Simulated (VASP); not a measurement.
## ZrC: geometry relaxation (part 2 of 2)

Continued. System: ZrC (2 atoms in the cell). Method: Kohn-Sham DFT of a periodic cell, PBEsol, VASP PAW PBE potentials, recommended, no spin polarisation (VASP 6.6.1); cutoff 300 eV, 16×16×16 k-mesh, Gaussian smearing of 0.1 eV. The structure derives from an entry of the Crystallography Open Database.

Geometry of the input (Å; fractional positions):
```
0.0000  2.3502  2.3502
2.3502  0.0000  2.3502
2.3502  2.3502  0.0000
Zr 0.5000  0.5000  0.5000
C  0.0000  0.0000  0.0000
```

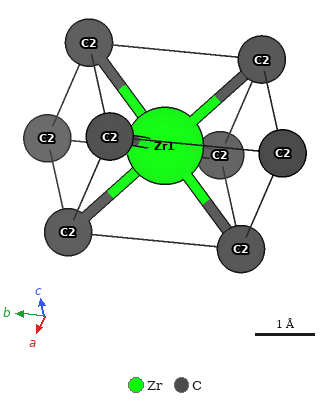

The geometry at step 2, counting from 0 (ball-and-stick view of the cell of the calculation, seen at an oblique angle; atoms are numbered from 1 in the order of the input).

**Parts of OUTCAR, continued**
```
  FORCE on cell =-STRESS in cart. coord.  units (eV):
  Direction    XX          YY          ZZ          XY          YZ          ZX
  --------------------------------------------------------------------------------------
  -------------------------------------------------------------------------------------
  Total       -1.7390649     -1.7390649     -1.7390649      0.0000000     -0.0000000      0.0000000
  in kB     -107.3187999   -107.3187999   -107.3187999      0.0000000     -0.0000000      0.0000000
  external PRESSURE =    -107.3187999 kB  Pullay stress =       0.0000000 kB

 VOLUME and BASIS-vectors are now :
 -----------------------------------------------------------------------------
  energy-cutoff  :      300.00
  volume of cell :       25.96
      direct lattice vectors                 reciprocal lattice vectors
     0.000000000  2.350211000  2.350211000    -0.212746855  0.212746855  0.212746855
     2.350211000  0.000000000  2.350211000     0.212746855 -0.212746855  0.212746855
     2.350211000  2.350211000  0.000000000     0.212746855  0.212746855 -0.212746855

 POSITION                                       TOTAL-FORCE (eV/Angst)
 -----------------------------------------------------------------------------------
      2.35021      2.35021      2.35021         0.000000     -0.000000     -0.000000
      0.00000      0.00000      0.00000        -0.000000      0.000000      0.000000
 -----------------------------------------------------------------------------------
    total drift:                                0.000000      0.000000      0.000000

  FREE ENERGIE OF THE ION-ELECTRON SYSTEM (eV)
  ---------------------------------------------------
  free  energy   TOTEN  =       -20.5728983930 eV

  energy  without entropy=      -20.5710449618  energy(sigma->0) =      -20.57197168

--------------------------------------- Ionic step        2  -------------------------------------------

 number of electron      15.9999999 magnetization

 E-fermi :  11.0604     XC(G=0): -12.9275

 val. band max:       11.0525998760   @ k =   0.5000   0.4375   0.0000
 cond. band min:      11.1479802230   @ k =   0.2500   0.1875   0.0000
 fundamental gap:      0.0953803470
 Fermi energy:        11.0603532766

 k-point     1 :       0.0000    0.0000    0.0000
  band No.  band energies     occupation
      1     -36.4405      2.00000
      2     -14.0739      2.00000
      3     -14.0739      2.00000
      4     -14.0739      2.00000
      5      -0.6622      2.00000
      6      12.0200      0.00000
      7      12.0200      0.00000
      8      12.0200      0.00000
      9      12.1298      0.00000
     10      12.1298      0.00000
     11      12.1298      0.00000
     12      14.2298      0.00000

 k-point     2 :       0.0625    0.0000    0.0000
  band No.  band energies     occupation
      1     -36.4335      2.00000
      2     -14.1312      2.00000
      3     -14.0776      2.00000
      4     -14.0776      2.00000
      5      -0.5490      2.00000
      6      11.1886      0.06964
      7      11.4070      0.00000
      8      11.4070      0.00000
      9      12.3872      0.00000
     10      12.3872      0.00000
     11      12.7744      0.00000
     12      14.8150      0.00000

 k-point     3 :       0.1250    0.0000    0.0000
  band No.  band energies     occupation
      1     -36.4139      2.00000
      2     -14.2941      2.00000
      3     -14.0902      2.00000
      4     -14.0902      2.00000
      5      -0.2248      2.00000
      6      10.1654      2.00000
      7      10.5312      2.00000
      8      10.5312      2.00000
      9      12.7223      0.00000
     10      12.7223      0.00000
     11      13.2659      0.00000
     12      16.0092      0.00000

 k-point     4 :       0.1875    0.0000    0.0000
  band No.  band energies     occupation
      1     -36.3842      2.00000
      2     -14.5296      2.00000
      3     -14.1094      2.00000
      4     -14.1094      2.00000
      5       0.2705      2.00000
      6       9.0999      2.00000
      7       9.6926      2.00000
      8       9.6926      2.00000
      9      13.2211      0.00000
     10      13.2211      0.00000
     11      13.6655      0.00000
     12      17.3890      0.00000

 k-point     5 :       0.2500    0.0000    0.0000
  band No.  band energies     occupation
      1     -36.3490      2.00000
      2     -14.7947      2.00000
      3     -14.1316      2.00000
      4     -14.1316      2.00000
      5       0.8858      2.00000
      6       8.0658      2.00000
      7       8.9742      2.00000
      8       8.9742      2.00000
      9      13.8739      0.00000
     10      13.8739      0.00000
     11      14.1123      0.00000
     12      18.8303      0.00000

 [... the levels of 18 k-points are left out ...]

 k-point    24 :      -0.0625    0.0625    0.0000
  band No.  band energies     occupation
      1     -36.4224      2.00000
      2     -14.2112      2.00000
      3     -14.1086      2.00000
      4     -14.0745      2.00000
      5      -0.3677      2.00000
      6      10.5702      2.00000
      7      10.7616      1.99998
      8      10.9113      1.96495
      9      12.2962      0.00000
     10      13.0410      0.00000
     11      13.1099      0.00000
     12      14.9638      0.00000

 [... further k-points ...]

------------------------ aborting loop because EDIFF is reached ----------------------------------------

  FORCE on cell =-STRESS in cart. coord.  units (eV):
  Direction    XX          YY          ZZ          XY          YZ          ZX
  --------------------------------------------------------------------------------------
  -------------------------------------------------------------------------------------
  Total        3.8250620      3.8250620      3.8250620      0.0000000      0.0000000     -0.0000000
  in kB      268.4305927    268.4305927    268.4305927      0.0000000      0.0000000     -0.0000000
  external PRESSURE =     268.4305927 kB  Pullay stress =       0.0000000 kB

 VOLUME and BASIS-vectors are now :
 -----------------------------------------------------------------------------
  energy-cutoff  :      300.00
  volume of cell :       22.83
      direct lattice vectors                 reciprocal lattice vectors
    -0.000000000  2.251623050  2.251623050    -0.222062037  0.222062037  0.222062037
     2.251623050 -0.000000000  2.251623050     0.222062037 -0.222062037  0.222062037
     2.251623050  2.251623050  0.000000000     0.222062037  0.222062037 -0.222062037

 POSITION                                       TOTAL-FORCE (eV/Angst)
 -----------------------------------------------------------------------------------
      2.25162      2.25162      2.25162        -0.000000      0.000000     -0.000000
      4.50325      2.25162      2.25162         0.000000     -0.000000      0.000000
 -----------------------------------------------------------------------------------
    total drift:                                0.000000      0.000000      0.000000

  FREE ENERGIE OF THE ION-ELECTRON SYSTEM (eV)
  ---------------------------------------------------
  free  energy   TOTEN  =       -20.4532148178 eV

  energy  without entropy=      -20.4519218607  energy(sigma->0) =      -20.45256834

--------------------------------------- Ionic step        3  -------------------------------------------

 number of electron      16.0000001 magnetization

------------------------ aborting loop because EDIFF is reached ----------------------------------------

  FORCE on cell =-STRESS in cart. coord.  units (eV):
  Direction    XX          YY          ZZ          XY          YZ          ZX
  --------------------------------------------------------------------------------------
  -------------------------------------------------------------------------------------
  Total       -0.0502204     -0.0502204     -0.0502204      0.0000000      0.0000000     -0.0000000
  in kB       -3.2333968     -3.2333968     -3.2333968      0.0000000      0.0000000     -0.0000000
  external PRESSURE =      -3.2333968 kB  Pullay stress =       0.0000000 kB

 VOLUME and BASIS-vectors are now :
 -----------------------------------------------------------------------------
  energy-cutoff  :      300.00
  volume of cell :       24.88
      direct lattice vectors                 reciprocal lattice vectors
    -0.000000000  2.317220564  2.317220564    -0.215775748  0.215775748  0.215775748
     2.317220564 -0.000000000  2.317220564     0.215775748 -0.215775748  0.215775748
     2.317220564  2.317220564  0.000000000     0.215775748  0.215775748 -0.215775748

 POSITION                                       TOTAL-FORCE (eV/Angst)
 -----------------------------------------------------------------------------------
      2.31722      2.31722      2.31722         0.000000     -0.000000      0.000000
     -0.00000      0.00000      0.00000        -0.000000      0.000000     -0.000000
 -----------------------------------------------------------------------------------
    total drift:                                0.000000      0.000000      0.000000

  FREE ENERGIE OF THE ION-ELECTRON SYSTEM (eV)
  ---------------------------------------------------
  free  energy   TOTEN  =       -20.6113574399 eV

  energy  without entropy=      -20.6097495302  energy(sigma->0) =      -20.61055349

--------------------------------------- Ionic step        4  -------------------------------------------

 number of electron      16.0000001 magnetization

 Free energy of the ion-electron system (eV)
  ---------------------------------------------------
  ext. energy  EPLUGINS =         0.00000000
  ---------------------------------------------------
  free energy    TOTEN  =       -20.61138826 eV

  energy without entropy =      -20.60978646  energy(sigma->0) =      -20.61058736

 E-fermi :   9.9982     XC(G=0): -12.4978

 val. band max:        9.9744808484   @ k =   0.3750   0.3125   0.0000
 cond. band min:      10.0621775491   @ k =   0.4375   0.4375   0.0000
 fundamental gap:      0.0876967007
 Fermi energy:         9.9981985897

 k-point     1 :       0.0000    0.0000    0.0000
  band No.  band energies     occupation
      1     -37.7768      2.00000
      2     -15.5000      2.00000
      3     -15.5000      2.00000
      4     -15.5000      2.00000
      5      -1.4456      2.00000
      6      10.9579      0.00000
      7      10.9579      0.00000
      8      10.9579      0.00000
      9      11.0820      0.00000
     10      11.0820      0.00000
     11      11.0820      0.00000
     12      12.9447      0.00000

 k-point     2 :       0.0625    0.0000    0.0000
  band No.  band energies     occupation
      1     -37.7719      2.00000
      2     -15.5414      2.00000
      3     -15.5028      2.00000
      4     -15.5028      2.00000
      5      -1.3485      2.00000
      6      10.1854      0.00811
      7      10.3934      0.00000
      8      10.3934      0.00000
      9      11.3162      0.00000
     10      11.3162      0.00000
     11      11.6736      0.00000
     12      13.4860      0.00000

 k-point     3 :       0.1250    0.0000    0.0000
  band No.  band energies     occupation
      1     -37.7583      2.00000
      2     -15.6601      2.00000
      3     -15.5126      2.00000
      4     -15.5126      2.00000
      5      -1.0684      2.00000
      6       9.2067      2.00000
      7       9.5835      2.00000
      8       9.5835      2.00000
      9      11.6198      0.00000
     10      11.6198      0.00000
     11      12.1213      0.00000
     12      14.5829      0.00000

 k-point     4 :       0.1875    0.0000    0.0000
  band No.  band energies     occupation
      1     -37.7379      2.00000
      2     -15.8333      2.00000
      3     -15.5276      2.00000
      4     -15.5276      2.00000
      5      -0.6354      2.00000
      6       8.1787      2.00000
      7       8.8089      2.00000
      8       8.8089      2.00000
      9      12.0683      0.00000
     10      12.0683      0.00000
     11      12.4824      0.00000
     12      15.8414      0.00000

 k-point     5 :       0.2500    0.0000    0.0000
  band No.  band energies     occupation
      1     -37.7137      2.00000
      2     -16.0301      2.00000
      3     -15.5449      2.00000
      4     -15.5449      2.00000
      5      -0.0904      2.00000
      6       7.1791      2.00000
      7       8.1469      2.00000
      8       8.1469      2.00000
      9      12.6530      0.00000
     10      12.6530      0.00000
     11      12.8896      0.00000
     12      17.1499      0.00000

 [... the levels of 18 k-points are left out ...]

 k-point    24 :      -0.0625    0.0625    0.0000
  band No.  band energies     occupation
      1     -37.7642      2.00000
      2     -15.5995      2.00000
      3     -15.5257      2.00000
      4     -15.5009      2.00000
      5      -1.1923      2.00000
      6       9.5931      2.00000
      7       9.7982      1.99533
      8       9.9330      1.64348
      9      11.2336      0.00000
     10      11.9066      0.00000
     11      11.9937      0.00000
     12      13.6108      0.00000

 [... further k-points ...]

------------------------ aborting loop because EDIFF is reached ----------------------------------------

  FORCE on cell =-STRESS in cart. coord.  units (eV):
  Direction    XX          YY          ZZ          XY          YZ          ZX
  --------------------------------------------------------------------------------------
  -------------------------------------------------------------------------------------
  Total       -0.0049883     -0.0049883     -0.0049883      0.0000000      0.0000000      0.0000000
  in kB       -0.3215229     -0.3215229     -0.3215229      0.0000000      0.0000000      0.0000000
  external PRESSURE =      -0.3215229 kB  Pullay stress =       0.0000000 kB

 VOLUME and BASIS-vectors are now :
 -----------------------------------------------------------------------------
  energy-cutoff  :      300.00
  volume of cell :       24.86
      direct lattice vectors                 reciprocal lattice vectors
    -0.000000000  2.316370475  2.316370475    -0.215854936  0.215854936  0.215854936
     2.316370475 -0.000000000  2.316370475     0.215854936 -0.215854936  0.215854936
     2.316370475  2.316370475  0.000000000     0.215854936  0.215854936 -0.215854936

 POSITION                                       TOTAL-FORCE (eV/Angst)
 -----------------------------------------------------------------------------------
      2.31637      2.31637      2.31637         0.000000      0.000000      0.000000
      4.63274      2.31637      2.31637        -0.000000     -0.000000     -0.000000
 -----------------------------------------------------------------------------------
    total drift:                                0.000000      0.000000      0.000000

  FREE ENERGIE OF THE ION-ELECTRON SYSTEM (eV)
  ---------------------------------------------------
  free  energy   TOTEN  =       -20.6113882557 eV

  energy  without entropy=      -20.6097864610  energy(sigma->0) =      -20.61058736

 reached required accuracy - stopping structural energy minimisation
```

**CONTCAR**
```
ZrC
   1.00000000000000
    -0.0000000000000000    2.3163704745950318    2.3163704745950318
     2.3163704745950318   -0.0000000000000000    2.3163704745950318
     2.3163704745950318    2.3163704745950318    0.0000000000000000
  Zr              C
     1     1
Direct
     0.5000000000000000    0.5000000000000000    0.5000000000000000
     0.0000000000000000    1.0000000000000000    1.0000000000000000

  0.00000000E+00  0.00000000E+00  0.00000000E+00
  0.00000000E+00  0.00000000E+00  0.00000000E+00
```

**Trajectory as extended XYZ (Å, eV, eV/Å), 4 frames, from step=0 to step=3**
```
2
Lattice="0.0000 2.3502 2.3502 2.3502 0.0000 2.3502 2.3502 2.3502 0.0000" Properties=species:S:1:pos:R:3:forces:R:3 step=0 energy=-20.57290
Zr    2.3502    2.3502    2.3502    0.0000   0.0000   0.0000
C     0.0000    0.0000    0.0000    0.0000   0.0000   0.0000
2
Lattice="-0.0000 2.2516 2.2516 2.2516 -0.0000 2.2516 2.2516 2.2516 0.0000" Properties=species:S:1:pos:R:3:forces:R:3 step=1 energy=-20.45321
Zr    2.2516    2.2516    2.2516    0.0000   0.0000   0.0000
C     4.5032    2.2516    2.2516    0.0000   0.0000   0.0000
2
Lattice="-0.0000 2.3172 2.3172 2.3172 -0.0000 2.3172 2.3172 2.3172 0.0000" Properties=species:S:1:pos:R:3:forces:R:3 step=2 energy=-20.61136
Zr    2.3172    2.3172    2.3172    0.0000   0.0000   0.0000
C     0.0000    0.0000    0.0000    0.0000   0.0000   0.0000
2
Lattice="-0.0000 2.3164 2.3164 2.3164 -0.0000 2.3164 2.3164 2.3164 0.0000" Properties=species:S:1:pos:R:3:forces:R:3 step=3 energy=-20.61139
Zr    2.3164    2.3164    2.3164    0.0000   0.0000   0.0000
C     4.6327    2.3164    2.3164    0.0000   0.0000   0.0000
```

Time and hardware: the PBEsol cell relaxation behind this (2 atoms in its input) took 46 s (wall time) on one MPI rank of Intel Xeon Platinum 8559C (Emerald Rapids). Launch command: `mpirun -np 1 vasp_std > vasp.out`. The host was shared, so the time is rough.

Follow-up:

There is a fault in the input of the VASP run above. ENCUT = 300 eV lies below the default cutoff (ENMAX) of the C potential. An incomplete basis shows most in the stress, where it acts as a false pressure (Pulay stress), and so also in a relaxed cell. The usual choice for stresses is about 1.3 times the largest ENMAX.

So the calculation was run again with this line in the INCAR, and nothing else changed:

```
ENCUT = 520
```

|  | first run | second run |
| --- | --- | --- |
| relaxed volume per atom (Å³) | 12.43 | 12.74 |
| relaxed length of the first cell vector (Å) | 3.276 | 3.303 |

With the change the relaxed volume per atom grows by 0.31 Å³ (2.5 %). As far as this setting goes, the second run's values are the better ones. The other settings and the input cell are as before, and weren't tested.

Both runs used VASP 6.6.1, the later one in a build with local bug fixes that don't change this comparison. The second took 74 s on one core of an Intel Xeon Platinum 8259CL, on a shared host.
